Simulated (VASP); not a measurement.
# Co2Si: magnetic orders, part 4 of 5

Is Co2Si a ferromagnet or an antiferromagnet at this level? The start is a cell from a database of measured crystal structures.

VASP 6.6.1, plane waves and PAW; the level of theory is named at each step.

Still holding for the runs below: The k-mesh is coarse for a metal.

So far. Step 4 (Magnetic order, start order fm, signs ++++++++): The largest moment at the end is 1.21 μB, and the cell's total moment is 6.21 μB. Step 5 (Magnetic order, start order AFM 1, signs +--++--+): The largest moment at the end is 1.32 μB, and the cell's total moment is 0.00 μB.

## (6) Magnetic order, start order AFM 2, signs +-+--+-+

Level of this step: LDA, DFT+U (Co d 5 eV), spin-polarised, from moments of both signs; plane waves and PAW (Co, Si) (VASP).

INCAR reads:

```
SYSTEM = Co2Si
PREC = Normal
ENCUT = 350
EDIFF = 1E-06
NELM = 150
ISMEAR = 0
SIGMA = 0.05
LREAL = .FALSE.
ALGO = Normal
GGA = CA
NBANDS = 70
ISPIN = 2
MAGMOM = 2 -2 2 -2 -2 2 -2 2 0 0 0 0
LDAU = .TRUE.
LDAUTYPE = 2
LDAUL = 2 -1
LDAUU = 5 0
LDAUJ = 0 0
LDAUPRINT = 1
LASPH = .TRUE.
LMAXMIX = 4
LORBIT = 11
LWAVE = .FALSE.
LCHARG = .FALSE.
AMIX = 0.2
BMIX = 1E-04
AMIX_MAG = 0.8
BMIX_MAG = 1E-04
```

POSCAR reads:

```
Co2Si
1.0
    4.7199584204      0.0000000000      0.0000000000
    0.0000000000      3.6277631393      0.0000000000
    0.0000000000      0.0000000000      6.7814749036
Co Si
8 4
Direct
    0.3250699877      0.7500000000      0.9316561679
    0.6749300123      0.2500000000      0.0683438321
    0.1749300123      0.2500000000      0.4316561679
    0.8250699877      0.7500000000      0.5683438321
    0.4661693488      0.7500000000      0.2745528950
    0.5338306512      0.2500000000      0.7254471050
    0.0338306512      0.2500000000      0.7745528950
    0.9661693488      0.7500000000      0.2254471050
    0.7974367648      0.7500000000      0.9010479468
    0.2025632352      0.2500000000      0.0989520532
    0.7025632352      0.2500000000      0.4010479468
    0.2974367648      0.7500000000      0.5989520532
```

KPOINTS reads:

```
Automatic mesh
0
Gamma
4 5 3
0 0 0
```

Potentials, in the order of the species: Co and Si (LDA family, release 64).

Started as:

```console
$ mpirun -np 1 vasp_std
```

What it wrote:

```text
[... set-up lines as in an earlier step ...]
 entering main loop
       N       E                     dE             d eps       ncg     rms          rms(c)
DAV:   1     0.625949376207E+03    0.62595E+03   -0.26726E+04  5040   0.119E+03
DAV:   2     0.434166440601E+01   -0.62161E+03   -0.57646E+03  5040   0.304E+02
DAV:   3    -0.651565058624E+02   -0.69498E+02   -0.63799E+02  5308   0.126E+02
DAV:   4    -0.675343490841E+02   -0.23778E+01   -0.23589E+01  5774   0.255E+01
[...]
DAV:  36    -0.623299936777E+02   -0.21348E-05   -0.11719E-05  6056   0.195E-02    0.264E-03
DAV:  37    -0.623299946838E+02   -0.10062E-05   -0.44706E-06  4290   0.131E-02    0.223E-03
DAV:  38    -0.623299952244E+02   -0.54063E-06   -0.24650E-06  3634   0.850E-03
   1 F= -.62329995E+02 E0= -.62324671E+02  d E =-.106490E-01  mag=    -0.0000
```

Wall time 6.7 min (1 MPI rank of AMD EPYC 7R43, shared host); peak memory 0.18 GiB.

OUTCAR, selected parts (step 6):

```text
  Total        2.4032302      0.4050593      3.0970769      0.0000000      0.0000000      0.0000000
  in kB       33.1592506      5.5889201     42.7327968      0.0000000      0.0000000      0.0000000
  external PRESSURE =      27.1603225 kB  Pullay stress =       0.0000000 kB

 POSITION                                       TOTAL-FORCE (eV/Angst)
 -----------------------------------------------------------------------------------
      1.53432      2.72082      6.31800        -0.085046     -0.000000     -0.459350
      3.18564      0.90694      0.46347         0.085046      0.000000      0.459350
      0.82566      0.90694      2.92727         0.085046      0.000000     -0.459350
      3.89430      2.72082      3.85421        -0.085046      0.000000      0.459350
      2.20030      2.72082      1.86187         0.294773     -0.000000      0.462684
      2.51966      0.90694      4.91960        -0.294773     -0.000000     -0.462684
      0.15968      0.90694      5.25261        -0.294773      0.000000      0.462684
      4.56028      2.72082      1.52886         0.294773      0.000000     -0.462684
      3.76387      2.72082      6.11043         0.284654      0.000000     -0.218411
      0.95609      0.90694      0.67104        -0.284654     -0.000000      0.218411
      3.31607      0.90694      2.71970        -0.284654      0.000000     -0.218411
      1.40389      2.72082      4.06178         0.284654     -0.000000      0.218411
 -----------------------------------------------------------------------------------
    total drift:                                0.000000      0.000000     -0.000000

  FREE ENERGIE OF THE ION-ELECTRON SYSTEM (eV)
  ---------------------------------------------------
  free  energy   TOTEN  =       -62.3299952244 eV

  energy  without entropy=      -62.3193462417  energy(sigma->0) =      -62.32467073

 magnetization (x)
# of ion       s       p       d       tot
------------------------------------------
    1        0.009   0.010   0.888   0.907
    2       -0.009  -0.010  -0.888  -0.907
    3        0.009   0.010   0.888   0.907
    4       -0.009  -0.010  -0.888  -0.907
    5       -0.011  -0.017  -0.804  -0.833
    6        0.011   0.017   0.804   0.833
    7       -0.011  -0.017  -0.804  -0.833
    8        0.011   0.017   0.804   0.833
    9        0.002   0.012   0.000   0.013
   10       -0.002  -0.012   0.000  -0.013
   11        0.002   0.012   0.000   0.013
   12       -0.002  -0.012   0.000  -0.013
--------------------------------------------------
tot          0.000   0.000   0.000   0.000

[... 2 parts as in an earlier step ...]

[... 1 further part left out ...]
[key lines of the parts left out:]
E-fermi :  12.6750
```

Spin moment in the PAW sphere by atom:

```tsv
atom	spin moment in the PAW sphere (μB)
Co1	0.907
Co2	-0.907
Co3	0.907
Co4	-0.907
Co5	-0.833
Co6	0.833
Co7	-0.833
Co8	0.833
Si9	0.013
Si10	-0.013
Si11	0.013
Si12	-0.013
```

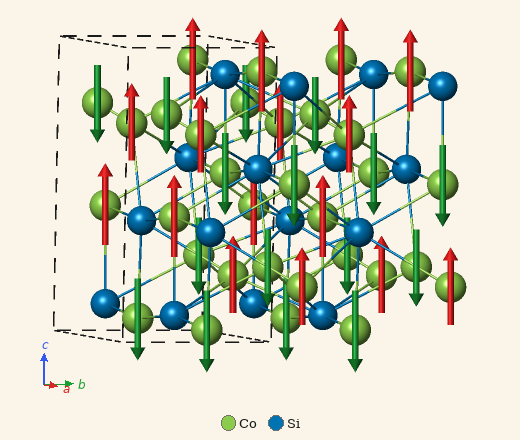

Spin moment in the PAW sphere as arrows, the longest 0.907 μB. Up and down stand for the sign. Arrows give size and sign along the axis of quantisation, drawn up and down the page. The two directions have two colours. 2×2×1 cells are drawn.

The largest moment at the end is 0.91 μB, and the cell's total moment is 0.00 μB.

## (7) Magnetic order, start order AFM 3, signs ++----++

INCAR, as its differences from that of step 6:

```diff
@@ -12,3 +12,3 @@
 ISPIN = 2
-MAGMOM = 2 -2 2 -2 -2 2 -2 2 0 0 0 0
+MAGMOM = 2 2 -2 -2 -2 -2 2 2 0 0 0 0
 LDAU = .TRUE.
```

POSCAR is that of step 6.

KPOINTS is that of step 6.

Started as:

```console
$ mpirun -np 1 vasp_std
```

What it wrote:

```text
[... set-up lines as in an earlier step ...]
 entering main loop
       N       E                     dE             d eps       ncg     rms          rms(c)
DAV:   1     0.625974863925E+03    0.62597E+03   -0.26941E+04  5040   0.120E+03
DAV:   2     0.434572257921E+01   -0.62163E+03   -0.57640E+03  5040   0.305E+02
DAV:   3    -0.649366979865E+02   -0.69282E+02   -0.63541E+02  5272   0.126E+02
DAV:   4    -0.673144341492E+02   -0.23777E+01   -0.23583E+01  5772   0.254E+01
[...]
DAV:  91    -0.620190733435E+02    0.12930E-02   -0.25573E-03  9166   0.414E-01    0.463E-01
DAV:  92    -0.620184003031E+02    0.67304E-03   -0.94443E-04  8848   0.223E-01    0.468E-01
DAV:  93    -0.620182638038E+02    0.13650E-03   -0.13566E-04  6010   0.712E-02    0.465E-01
 hard stop encountered!  aborting job ...
 [... a notice as in an earlier step ...]

 soft stop encountered!  aborting job ...
   1 F= -.62018264E+02 E0= -.62013888E+02  d E =-.875101E-02  mag=     0.0000
 deleting file STOPCAR
```

Wall time 20 min (1 MPI rank); peak memory 0.18 GiB.

The run was stopped at its time limit, and its numbers are not used.

## (8) No spin polarisation

This step: LDA, DFT+U (Co d 5 eV), no spin polarisation; plane waves and PAW (Co, Si) (VASP 6.6.1).

A run without spin shows what magnetism as such gains.

INCAR, as its differences from that of step 7:

```diff
@@ -10,5 +10,3 @@
 GGA = CA
-NBANDS = 70
-ISPIN = 2
-MAGMOM = 2 2 -2 -2 -2 -2 2 2 0 0 0 0
+NBANDS = 56
 LDAU = .TRUE.
```

POSCAR is that of step 7.

KPOINTS is that of step 7.

Started as:

```console
$ mpirun -np 1 vasp_std
```

What it wrote:

```text
[... set-up lines as in an earlier step ...]
 entering main loop
       N       E                     dE             d eps       ncg     rms          rms(c)
DAV:   1     0.613951351794E+03    0.61395E+03   -0.28470E+04  2016   0.149E+03
DAV:   2    -0.658071938456E+01   -0.62053E+03   -0.59742E+03  2016   0.363E+02
DAV:   3    -0.659517979602E+02   -0.59371E+02   -0.55474E+02  2136   0.145E+02
DAV:   4    -0.680781900895E+02   -0.21264E+01   -0.21040E+01  2416   0.268E+01
DAV:   5    -0.681529297869E+02   -0.74740E-01   -0.74714E-01  2552   0.455E+00    0.380E+01
DAV:   6    -0.617319274955E+02    0.64210E+01   -0.37262E+01  2456   0.604E+01    0.175E+01
DAV:   7    -0.642301920992E+02   -0.24983E+01   -0.18859E+01  2640   0.776E+01    0.222E+01
DAV:   8    -0.613202483566E+02    0.29099E+01   -0.52431E+00  2496   0.475E+01    0.103E+01
DAV:   9    -0.616442501473E+02   -0.32400E+00   -0.24551E+00  2864   0.143E+01    0.617E+00
DAV:  10    -0.615802344594E+02    0.64016E-01   -0.57992E-01  2576   0.116E+01    0.210E+00
DAV:  11    -0.615925948910E+02   -0.12360E-01   -0.13215E-01  2296   0.311E+00    0.194E+00
DAV:  12    -0.616527750555E+02   -0.60180E-01   -0.86461E-02  2816   0.246E+00    0.129E+00
DAV:  13    -0.616661077947E+02   -0.13333E-01   -0.49621E-02  2896   0.247E+00    0.449E-01
DAV:  14    -0.616764738900E+02   -0.10366E-01   -0.23245E-02  2424   0.102E+00    0.302E-01
DAV:  15    -0.616814160002E+02   -0.49421E-02   -0.77669E-03  2440   0.558E-01    0.231E-01
DAV:  16    -0.616833210779E+02   -0.19051E-02   -0.60740E-03  2984   0.724E-01    0.109E-01
DAV:  17    -0.616836035679E+02   -0.28249E-03   -0.20709E-03  2136   0.474E-01    0.792E-02
DAV:  18    -0.616837997217E+02   -0.19615E-03   -0.32968E-04  3264   0.180E-01    0.520E-02
DAV:  19    -0.616838510868E+02   -0.51365E-04   -0.23410E-04  2448   0.119E-01    0.282E-02
DAV:  20    -0.616838620037E+02   -0.10917E-04   -0.58952E-05  2272   0.726E-02    0.183E-02
DAV:  21    -0.616838782846E+02   -0.16281E-04   -0.28111E-05  2936   0.469E-02    0.891E-03
DAV:  22    -0.616838826987E+02   -0.44141E-05   -0.30468E-05  2720   0.416E-02    0.838E-03
DAV:  23    -0.616838837345E+02   -0.10358E-05   -0.84240E-06  1976   0.269E-02    0.561E-03
DAV:  24    -0.616838851763E+02   -0.14418E-05   -0.33057E-06  1208   0.161E-02    0.596E-03
DAV:  25    -0.616838850707E+02    0.10556E-06   -0.19847E-06  1136   0.153E-02
   1 F= -.61683885E+02 E0= -.61681565E+02  d E =-.463966E-02
```

It took 2.1 min on 1 MPI rank; peak memory 0.12 GiB.

## Mending the failed run

The single point in step 7 didn't reach self-consistency before its time ran out. Late in its longest cycle it stood at:

```text
DAV:  91    -0.620190733435E+02    0.12930E-02   -0.25573E-03  9166   0.414E-01    0.463E-01
DAV:  92    -0.620184003031E+02    0.67304E-03   -0.94443E-04  8848   0.223E-01    0.468E-01
DAV:  93    -0.620182638038E+02    0.13650E-03   -0.13566E-04  6010   0.712E-02    0.465E-01
```

The first run and the new tries:

| run | outcome | wall time |
| --- | --- | --- |
| first run | out of time | 20 min |
| the same settings | not converged after 150 cycles | 5.8 min |
| more electronic steps | not converged after 400 cycles | 21 min |
| gentler mixing of the density and more electronic steps | not converged after 400 cycles | 14 min |
| direct minimisation of the orbitals in place of density mixing and more electronic steps | converged after 106 cycles | 2.6 min |

The first run was on 1 MPI rank of AMD EPYC 7R43 (Zen 3), shared host. The new runs used another build of VASP 6.6.1, on 4 MPI ranks of AMD EPYC (Zen 3) in a virtual machine, shared host. The input that worked differs from the first in these lines:

```diff
-NELM = 150
+NELM = 400
-ALGO = Normal
+ALGO = All
+KPAR = 4
+ISEARCH = 1
```

KPAR shares the k points among the ranks. Started by `mpirun -np 4 vasp_std`, it ends with:

```text
CGA: 104    -0.626905073419E+02   -0.50068E-06   -0.49976E-06  1260   0.326E-05   0.351E-09
 gam= 1.016 g(H,U,f)=  0.128E-05 0.195E-05 0.246E-07 ort(H,U,f) =-0.347E-06 0.270E-06 0.777E-07
 gam= 1.016 trial= 0.729  step=  0.8483 mean=  0.7286
CGA: 105    -0.626905087247E+02   -0.13827E-05   -0.13814E-05  1260   0.216E-05   0.154E-08
 gam= 0.664 g(H,U,f)=  0.136E-05 0.782E-06 0.213E-07 ort(H,U,f) =-0.683E-06 0.574E-06 0.111E-06
 gam= 0.664 trial= 0.741  step=  0.5301 mean=  0.7405
CGA: 106    -0.626905092971E+02   -0.57241E-06   -0.57311E-06  1260   0.138E-05   0.138E-08
 gam= 0.638 g(H,U,f)=  0.933E-06 0.436E-06 0.991E-08 ort(H,U,f) =-0.513E-06 0.469E-06 0.453E-07
 gam= 0.638 trial= 0.720  step=  0.9319 mean=  0.7195
 final diagonalization occupied
   1 F= -.62690509E+02 E0= -.62687492E+02  d E =-.603508E-02  mag=     0.0000
```

Among its results: energy -62.6875 eV; no gap; pressure 5.14 GPa. The atoms that started with a large moment end with -0.69, -0.69, +0.69, +0.69, -1.28, -1.28, +1.28 and +1.28 μB. That isn't the magnetic order that the run started from, so these results don't belong to that order. A cycle that is hard to converge can have several self-consistent states close together, and this doesn't show that it found the lowest.

(Part 4 of 5 ends here.)

[Lines on the potential files, build, host, timing and source positions are cut from VASP's logs without a mark.]

[Logs are printed without paths, hosts, clocks, repeated set-up lines and the standing remarks that a program may print on its own settings, such as how far it seeks lower states.]

[Hosts, paths, dates, database ids (printed as entryN), source tags and the programs' standing remarks are cut or masked in the printed files.]

[Runs that stopped without an error message from VASP are left out.]

[In band tables of VASP the shares of atoms and orbitals are scaled to a sum of 1 inside the atoms' spheres.]
